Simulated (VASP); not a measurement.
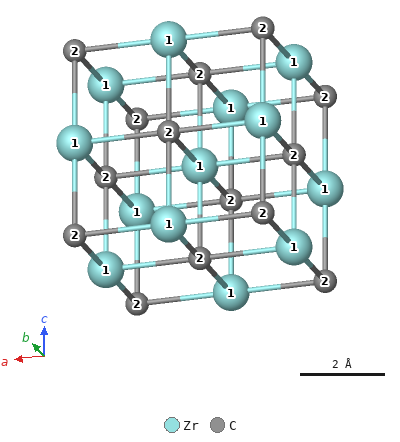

*The starting structure (ball-and-stick view of the cell 4 times as large as that of the calculation, set on its symmetry axes, seen at an oblique angle; atoms are numbered from 1 in the order of the input).*

# Geometry relaxation of ZrC (part 1 of 3)

- system: ZrC (Fm-3m, 2 atoms in the cell)
- method: Kohn-Sham DFT of a periodic cell, LDA, VASP PAW LDA potentials, recommended, no spin polarisation (VASP 6.6.1)

The structure derives from an entry of the Crystallography Open Database.

### INCAR
```
PREC = Accurate
ENCUT = 350
EDIFF = 1E-7
ISMEAR = 0
SIGMA = 0.1
LREAL = False
LASPH = True
NELM = 60
ALGO = Fast
ISIF = 3
LWAVE = False
LCHARG = False
IBRION = 2
NSW = 80
EDIFFG = -0.002
```

### KPOINTS
```
regular mesh
0
Gamma
  8 8 8
```

### POSCAR
```
ZrC
1.0
    0.0000000000      2.3650000000      2.3650000000
    2.3650000000      0.0000000000      2.3650000000
    2.3650000000      2.3650000000      0.0000000000
Zr C
1 1
Direct
    0.5000000000      0.5000000000      0.5000000000
    0.0000000000      0.0000000000      0.0000000000
```

Hardware: 1 thread of Intel Xeon (Granite Rapids), 64 GiB of memory available, shared host.

Launched with:
```bash
mpirun -np 1 vasp_std > vasp.out
```

### OSZICAR
```
N       E                     dE             d eps       ncg     rms          rms(c)
DAV:   1     0.715491645391E+02    0.71549E+02   -0.71141E+03   696   0.989E+02
DAV:   2    -0.189951078499E+02   -0.90544E+02   -0.85619E+02   800   0.283E+02
DAV:   3    -0.244950374806E+02   -0.54999E+01   -0.54663E+01  1308   0.581E+01
DAV:   4    -0.246515089117E+02   -0.15647E+00   -0.15623E+00   784   0.683E+00
DAV:   5    -0.246545392809E+02   -0.30304E-02   -0.30292E-02  1096   0.800E-01    0.197E+01
RMM:   6    -0.212605639055E+02    0.33940E+01   -0.12260E+01   731   0.196E+01    0.841E+00
RMM:   7    -0.212288542496E+02    0.31710E-01   -0.12250E+00   806   0.755E+00    0.520E+00
RMM:   8    -0.212214055885E+02    0.74487E-02   -0.34647E-01   811   0.358E+00    0.876E-01
RMM:   9    -0.212276761387E+02   -0.62706E-02   -0.20250E-01   883   0.195E+00    0.616E-01
RMM:  10    -0.212281513829E+02   -0.47524E-03   -0.50201E-02   849   0.124E+00    0.333E-01
RMM:  11    -0.212302097698E+02   -0.20584E-02   -0.23005E-02   914   0.698E-01    0.145E-01
RMM:  12    -0.212304386659E+02   -0.22890E-03   -0.42695E-03   935   0.397E-01    0.180E-02
RMM:  13    -0.212306371118E+02   -0.19845E-03   -0.20226E-03   925   0.202E-01    0.669E-02
RMM:  14    -0.212306847284E+02   -0.47617E-04   -0.54690E-04   974   0.119E-01    0.438E-02
RMM:  15    -0.212307058632E+02   -0.21135E-04   -0.26723E-04   971   0.744E-02    0.294E-02
RMM:  16    -0.212307110682E+02   -0.52050E-05   -0.10254E-04   939   0.536E-02    0.870E-03
RMM:  17    -0.212307171768E+02   -0.61086E-05   -0.67301E-05   945   0.321E-02    0.621E-03
RMM:  18    -0.212307204065E+02   -0.32297E-05   -0.35321E-05   920   0.210E-02    0.290E-03
RMM:  19    -0.212307228450E+02   -0.24385E-05   -0.26880E-05   752   0.141E-02    0.194E-03
RMM:  20    -0.212307243578E+02   -0.15128E-05   -0.17050E-05   701   0.104E-02    0.591E-04
RMM:  21    -0.212307256520E+02   -0.12942E-05   -0.14280E-05   652   0.770E-03    0.538E-04
RMM:  22    -0.212307264856E+02   -0.83361E-06   -0.94948E-06   611   0.606E-03    0.234E-04
RMM:  23    -0.212307272192E+02   -0.73361E-06   -0.82779E-06   579   0.499E-03    0.154E-04
RMM:  24    -0.212307277057E+02   -0.48646E-06   -0.56178E-06   475   0.400E-03    0.504E-05
RMM:  25    -0.212307281377E+02   -0.43203E-06   -0.49441E-06   462   0.339E-03    0.683E-05
RMM:  26    -0.212307284252E+02   -0.28745E-06   -0.33717E-06   408   0.284E-03    0.831E-05
RMM:  27    -0.212307286807E+02   -0.25552E-06   -0.29516E-06   395   0.252E-03    0.994E-05
RMM:  28    -0.212307288539E+02   -0.17323E-06   -0.20578E-06   382   0.234E-03    0.125E-04
RMM:  29    -0.212307290097E+02   -0.15574E-06   -0.18034E-06   371   0.216E-03    0.131E-04
RMM:  30    -0.212307291145E+02   -0.10487E-06   -0.12550E-06   344   0.194E-03    0.134E-04
RMM:  31    -0.212307292070E+02   -0.92462E-07   -0.10976E-06   332   0.185E-03    0.149E-04
RMM:  32    -0.212307292721E+02   -0.65072E-07   -0.78105E-07   327   0.181E-03
   1 F= -.21230729E+02 E0= -.21229724E+02  d E =-.212307E+02
       N       E                     dE             d eps       ncg     rms          rms(c)
DAV:   1    -0.244240351182E+02   -0.31933E+01   -0.11586E+02   696   0.124E+02    0.278E+01
RMM:   2    -0.212936060662E+02    0.31304E+01   -0.48206E+00   722   0.247E+01    0.807E+00
RMM:   3    -0.207313119819E+02    0.56229E+00   -0.40507E+00   800   0.174E+01    0.500E+00
RMM:   4    -0.209005445433E+02   -0.16923E+00   -0.12428E+00   849   0.720E+00    0.592E-01
RMM:   5    -0.209606720562E+02   -0.60128E-01   -0.51185E-01   863   0.431E+00    0.192E+00
RMM:   6    -0.209767825259E+02   -0.16110E-01   -0.13158E-01   920   0.214E+00    0.223E+00
RMM:   7    -0.209965960759E+02   -0.19814E-01   -0.73224E-02   904   0.151E+00    0.129E+00
RMM:   8    -0.209983823362E+02   -0.17863E-02   -0.20625E-02   940   0.797E-01    0.133E+00
RMM:   9    -0.209990073596E+02   -0.62502E-03   -0.55021E-03   948   0.384E-01    0.142E+00
RMM:  10    -0.209952200697E+02    0.37873E-02   -0.38923E-03   828   0.821E-01    0.775E-01
RMM:  11    -0.209947995452E+02    0.42052E-03   -0.11208E-03   880   0.306E-01    0.689E-01
RMM:  12    -0.209941742771E+02    0.62527E-03   -0.55455E-04   873   0.199E-01    0.604E-01
RMM:  13    -0.209933530887E+02    0.82119E-03   -0.99353E-04   935   0.370E-01    0.355E-01
RMM:  14    -0.209930558065E+02    0.29728E-03   -0.34407E-04   853   0.189E-01    0.241E-01
RMM:  15    -0.209929100334E+02    0.14577E-03   -0.25680E-04   873   0.162E-01    0.111E-01
RMM:  16    -0.209928828484E+02    0.27185E-04   -0.13385E-04   883   0.939E-02    0.480E-02
RMM:  17    -0.209928799833E+02    0.28652E-05   -0.30381E-05   901   0.329E-02    0.291E-02
RMM:  18    -0.209928806053E+02   -0.62202E-06   -0.87236E-06   849   0.210E-02    0.199E-02
RMM:  19    -0.209928804196E+02    0.18576E-06   -0.45337E-06   821   0.165E-02    0.917E-03
RMM:  20    -0.209928804398E+02   -0.20270E-07   -0.21775E-06   782   0.103E-02    0.298E-03
RMM:  21    -0.209928805049E+02   -0.65089E-07   -0.77808E-07   604   0.534E-03
   2 F= -.20992881E+02 E0= -.20992141E+02  d E =0.237849E+00
       N       E                     dE             d eps       ncg     rms          rms(c)
DAV:   1    -0.225107461700E+02   -0.15179E+01   -0.47229E+01   708   0.837E+01    0.161E+01
RMM:   2    -0.214958197628E+02    0.10149E+01   -0.33428E+00   704   0.206E+01    0.500E+00
RMM:   3    -0.212758864691E+02    0.21993E+00   -0.89136E-01   718   0.950E+00    0.140E+00
RMM:   4    -0.212877940895E+02   -0.11908E-01   -0.16314E-01   786   0.331E+00    0.106E+00
RMM:   5    -0.213022939926E+02   -0.14500E-01   -0.81846E-02   920   0.161E+00    0.435E-01
RMM:   6    -0.213052284022E+02   -0.29344E-02   -0.16109E-02   947   0.640E-01    0.388E-01
RMM:   7    -0.213107683726E+02   -0.55400E-02   -0.21848E-02   898   0.113E+00    0.972E-01
RMM:   8    -0.213103895282E+02    0.37884E-03   -0.13840E-02   869   0.153E+00    0.309E-01
RMM:   9    -0.213102247130E+02    0.16482E-03   -0.22048E-03   857   0.464E-01    0.463E-02
RMM:  10    -0.213103403360E+02   -0.11562E-03   -0.96025E-04   940   0.183E-01    0.111E-02
RMM:  11    -0.213103853137E+02   -0.44978E-04   -0.36661E-04   930   0.106E-01    0.188E-02
RMM:  12    -0.213103984026E+02   -0.13089E-04   -0.14742E-04   933   0.757E-02    0.124E-02
RMM:  13    -0.213104056831E+02   -0.72805E-05   -0.60011E-05   939   0.450E-02    0.756E-03
RMM:  14    -0.213104091807E+02   -0.34976E-05   -0.31462E-05   868   0.291E-02    0.314E-03
RMM:  15    -0.213104109311E+02   -0.17504E-05   -0.14217E-05   747   0.183E-02    0.384E-03
RMM:  16    -0.213104119522E+02   -0.10210E-05   -0.75344E-06   733   0.153E-02    0.828E-04
RMM:  17    -0.213104124341E+02   -0.48193E-06   -0.37948E-06   646   0.971E-03    0.101E-03
RMM:  18    -0.213104126750E+02   -0.24087E-06   -0.20362E-06   581   0.688E-03    0.654E-04
RMM:  19    -0.213104128106E+02   -0.13567E-06   -0.11244E-06   496   0.524E-03    0.540E-04
RMM:  20    -0.213104128867E+02   -0.76121E-07   -0.66481E-07   466   0.419E-03
   3 F= -.21310413E+02 E0= -.21309359E+02  d E =-.796836E-01
       N       E                     dE             d eps       ncg     rms          rms(c)
DAV:   1    -0.213109878427E+02   -0.57503E-03   -0.15751E-02   808   0.146E+00    0.292E-01
RMM:   2    -0.213105886605E+02    0.39918E-03   -0.99728E-04   700   0.351E-01    0.865E-02
RMM:   3    -0.213105039956E+02    0.84665E-04   -0.39953E-04   758   0.192E-01    0.448E-02
RMM:   4    -0.213105216202E+02   -0.17625E-04   -0.15819E-04   844   0.767E-02    0.181E-02
RMM:   5    -0.213105300007E+02   -0.83805E-05   -0.48015E-05   917   0.316E-02    0.135E-02
RMM:   6    -0.213105305148E+02   -0.51410E-06   -0.83734E-06   835   0.143E-02    0.169E-02
RMM:   7    -0.213105362382E+02   -0.57234E-05   -0.11042E-05   866   0.182E-02    0.126E-02
RMM:   8    -0.213105365938E+02   -0.35560E-06   -0.30872E-06   745   0.930E-03    0.111E-02
RMM:   9    -0.213105366986E+02   -0.10477E-06   -0.92866E-07   644   0.562E-03    0.931E-03
RMM:  10    -0.213105365574E+02    0.14125E-06   -0.35376E-07   558   0.556E-03    0.576E-03
RMM:  11    -0.213105364178E+02    0.13959E-06   -0.38328E-07   583   0.680E-03    0.168E-03
RMM:  12    -0.213105364015E+02    0.16300E-07   -0.82719E-08   426   0.307E-03
   4 F= -.21310536E+02 E0= -.21309481E+02  d E =-.798071E-01
       N       E                     dE             d eps       ncg     rms          rms(c)
DAV:   1    -0.213106770534E+02   -0.14064E-03   -0.54809E-03   748   0.866E-01    0.173E-01
RMM:   2    -0.213105375144E+02    0.13954E-03   -0.34854E-04   699   0.207E-01    0.514E-02
RMM:   3    -0.213105075199E+02    0.29994E-04   -0.13746E-04   758   0.113E-01    0.265E-02
RMM:   4    -0.213105136866E+02   -0.61666E-05   -0.56428E-05   848   0.457E-02    0.109E-02
RMM:   5    -0.213105166399E+02   -0.29533E-05   -0.16995E-05   878   0.192E-02    0.788E-03
RMM:   6    -0.213105167947E+02   -0.15474E-06   -0.29957E-06   755   0.872E-03    0.101E-02
RMM:   7    -0.213105188534E+02   -0.20587E-05   -0.40235E-06   803   0.111E-02    0.697E-03
RMM:   8    -0.213105189424E+02   -0.89009E-07   -0.10829E-06   623   0.570E-03    0.596E-03
RMM:   9    -0.213105189767E+02   -0.34350E-07   -0.31206E-07   528   0.352E-03
   5 F= -.21310519E+02 E0= -.21309463E+02  d E =-.797897E-01
       N       E                     dE             d eps       ncg     rms          rms(c)
DAV:   1    -0.213111256108E+02   -0.60667E-03   -0.21968E-02   720   0.173E+00    0.346E-01
RMM:   2    -0.213105637771E+02    0.56183E-03   -0.14114E-03   698   0.417E-01    0.103E-01
RMM:   3    -0.213104420637E+02    0.12171E-03   -0.54942E-04   756   0.227E-01    0.530E-02
RMM:   4    -0.213104658591E+02   -0.23795E-04   -0.21776E-04   846   0.908E-02    0.219E-02
RMM:   5    -0.213104774218E+02   -0.11563E-04   -0.66446E-05   922   0.380E-02    0.156E-02
RMM:   6    -0.213104779546E+02   -0.53278E-06   -0.11502E-05   842   0.171E-02    0.199E-02
RMM:   7    -0.213104858583E+02   -0.79038E-05   -0.15283E-05   879   0.216E-02    0.141E-02
RMM:   8    -0.213104862672E+02   -0.40886E-06   -0.40956E-06   761   0.111E-02    0.121E-02
RMM:   9    -0.213104864024E+02   -0.13525E-06   -0.12166E-06   678   0.660E-03    0.100E-02
RMM:  10    -0.213104862804E+02    0.12199E-06   -0.50124E-07   613   0.619E-03    0.612E-03
RMM:  11    -0.213104861770E+02    0.10340E-06   -0.47074E-07   594   0.750E-03    0.144E-03
RMM:  12    -0.213104861753E+02    0.17205E-08   -0.11480E-07   426   0.333E-03
   6 F= -.21310486E+02 E0= -.21309432E+02  d E =0.328014E-04
       N       E                     dE             d eps       ncg     rms          rms(c)
DAV:   1    -0.213107800129E+02   -0.29384E-03   -0.85059E-03   720   0.108E+00    0.214E-01
RMM:   2    -0.213105663938E+02    0.21362E-03   -0.53857E-04   698   0.258E-01    0.634E-02
RMM:   3    -0.213105209194E+02    0.45474E-04   -0.21114E-04   756   0.140E-01    0.329E-02
RMM:   4    -0.213105302711E+02   -0.93517E-05   -0.84118E-05   844   0.561E-02    0.135E-02
RMM:   5    -0.213105348689E+02   -0.45979E-05   -0.26669E-05   909   0.238E-02    0.984E-03
RMM:   6    -0.213105350109E+02   -0.14199E-06   -0.45757E-06   800   0.108E-02    0.131E-02
RMM:   7    -0.213105381980E+02   -0.31871E-05   -0.57306E-06   831   0.134E-02    0.767E-03
RMM:   8    -0.213105383581E+02   -0.16010E-06   -0.16453E-06   655   0.702E-03    0.644E-03
RMM:   9    -0.213105384122E+02   -0.54168E-07   -0.46462E-07   545   0.424E-03
   7 F= -.21310538E+02 E0= -.21309483E+02  d E =-.194355E-04
```

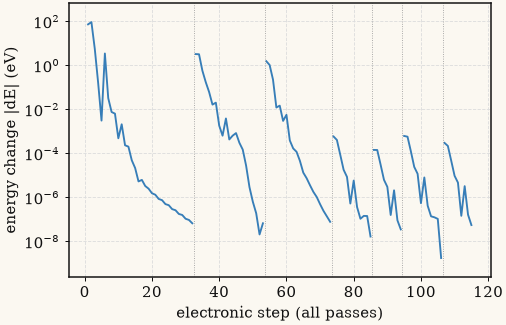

*Convergence of the self-consistent field: energy change |dE| against the electronic step. Each stretch between dotted lines is the SCF of one geometry step of a relaxation.*

The 7 ionic steps take 9 to 32 electronic steps each. The density is held fixed in the first few steps, and dE rises again when its update begins.

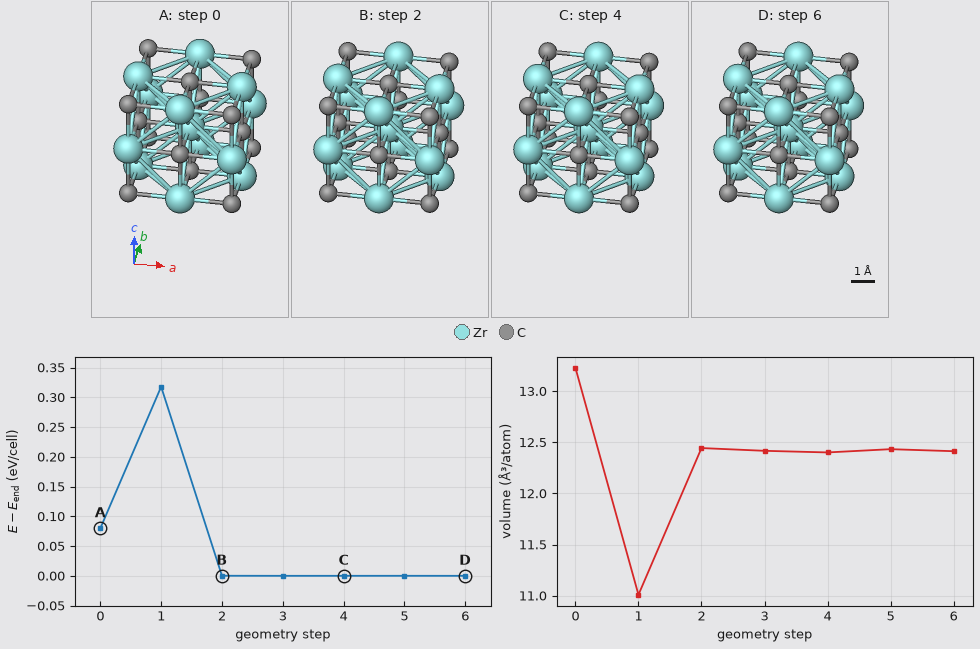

*Frames of the relaxation (ball-and-stick view of the cell 4 times as large as that of the calculation, set on its symmetry axes, seen at an oblique angle) above the curves, on which the letters mark them (steps are counted from 0).*

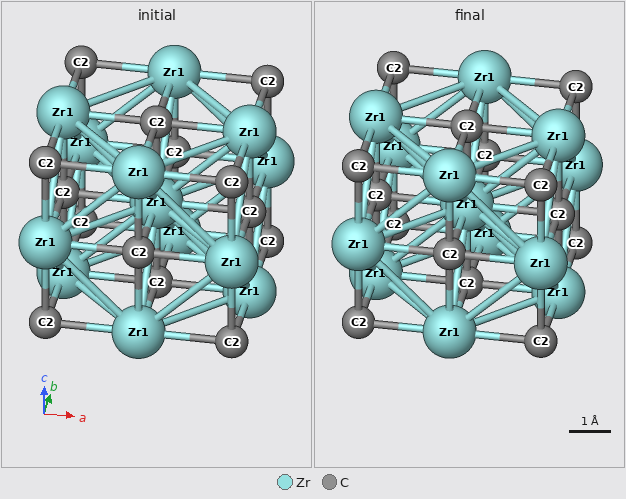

*Before (left) and after (right) the relaxation, at one scale (ball-and-stick view of the cell 4 times as large as that of the calculation, set on its symmetry axes, seen at an oblique angle).*

No atom moves by more than 0.005 Å relative to the cell. Cell: a = b = c 4.730 → 4.631 Å (−2.1 %). Volume −6.2 %. Distances before and after: Zr1–Zr1 3.345 → 3.274 Å, Zr1–C2 2.365 → 2.315 Å. The space group stays Fm-3m (No. 225). After 6 geometry steps the energy has fallen by 79.8 meV per cell of the calculation. (Atoms are counted from 1 in the order of the input.)

### Parts of OUTCAR
```
PREC = Accurate
   ENCUT = 350
   EDIFF = 1E-7
   ISMEAR = 0
   LREAL = False
   LASPH = True
   NELM = 60
   ISIF = 3
   IBRION = 2
   NSW = 80
   EDIFFG = -0.002

 ion  position               nearest neighbor table
   1  0.500  0.500  0.500-   2 2.37   2 2.37   2 2.37   2 2.37   2 2.37   2 2.37
   2  0.000  0.000  0.000-   1 2.37   1 2.37   1 2.37   1 2.37   1 2.37   1 2.37

  LATTYP: Found a face centered cubic cell.
 ALAT       =     4.7300000000

  Lattice vectors:

 A1 = (   0.0000000000,   2.3650000000,   2.3650000000)
 A2 = (   2.3650000000,   0.0000000000,   2.3650000000)
 A3 = (   2.3650000000,   2.3650000000,   0.0000000000)

Analysis of symmetry for initial positions (statically):
=====================================================================
 Subroutine PRICEL returns:
 Original cell was already a primitive cell.

 Routine SETGRP: Setting up the symmetry group for a
 face centered cubic supercell.

 Subroutine GETGRP returns: Found 48 space group operations
 (whereof 48 operations were pure point group operations)
 out of a pool of 48 trial point group operations.

The static configuration has the point symmetry O_h .

Analysis of symmetry for dynamics (positions and initial velocities):
=====================================================================
 Subroutine PRICEL returns:
 Original cell was already a primitive cell.

 Routine SETGRP: Setting up the symmetry group for a
 face centered cubic supercell.

 Subroutine GETGRP returns: Found 48 space group operations
 (whereof 48 operations were pure point group operations)
 out of a pool of 48 trial point group operations.

The dynamic configuration has the point symmetry O_h .

 Subroutine INISYM returns: Found 48 space group operations
 (whereof 48 operations are pure point group operations),
 and found     1 'primitive' translations

----------------------------------------------------------------------------------------

                                     Primitive cell

  volume of cell :      26.4560

  direct lattice vectors                    reciprocal lattice vectors
     0.000000000  2.365000000  2.365000000    -0.211416490  0.211416490  0.211416490
     2.365000000  0.000000000  2.365000000     0.211416490 -0.211416490  0.211416490
     2.365000000  2.365000000  0.000000000     0.211416490  0.211416490 -0.211416490

  length of vectors
     3.344615075  3.344615075  3.344615075     0.366184103  0.366184103  0.366184103

  position of ions in fractional coordinates (direct lattice)
     0.500000000  0.500000000  0.500000000
     0.000000000  0.000000000  0.000000000

  ion indices of the primitive-cell ions
   primitive index   ion index
                 1           1
                 2           2

----------------------------------------------------------------------------------------

 KPOINTS: regular mesh

Automatic generation of k-mesh.
 Grid dimensions read from file:
 generate k-points for:    8    8    8

 Generating k-lattice:
```

Time and hardware: the LDA cell relaxation behind this (2 atoms in its input) took 19 s of wall time on one MPI rank of Intel Xeon 6975P-C (Granite Rapids). The machine was shared with other jobs, which can slow a run.

Follow-up:

A setting needs another look in the VASP run above. ENCUT = 350 eV lies below the default cutoff (ENMAX) of the C potential. An incomplete basis shows most in the stress, where it acts as a false pressure (Pulay stress), and so also in a relaxed cell. The usual choice for stresses is about 1.3 times the largest ENMAX.

So the calculation was run again with this line in the INCAR, all else as before:

```
ENCUT = 520
```

|  | first run | second run |
| --- | --- | --- |
| relaxed volume per atom (Å³) | 12.41 | 12.53 |
| relaxed length of the first cell vector (Å) | 3.274 | 3.285 |

With the change the relaxed volume per atom grows by 0.12 Å³ (1.0 %). As far as this setting goes, the second run's values are the better ones. The other settings and the input cell are as before, and weren't tested.

Both runs used VASP 6.6.1, the later one in a build with local bug fixes that don't change this comparison. The second took 29 s on one core of an Intel Xeon 6975P-C, on a shared host.
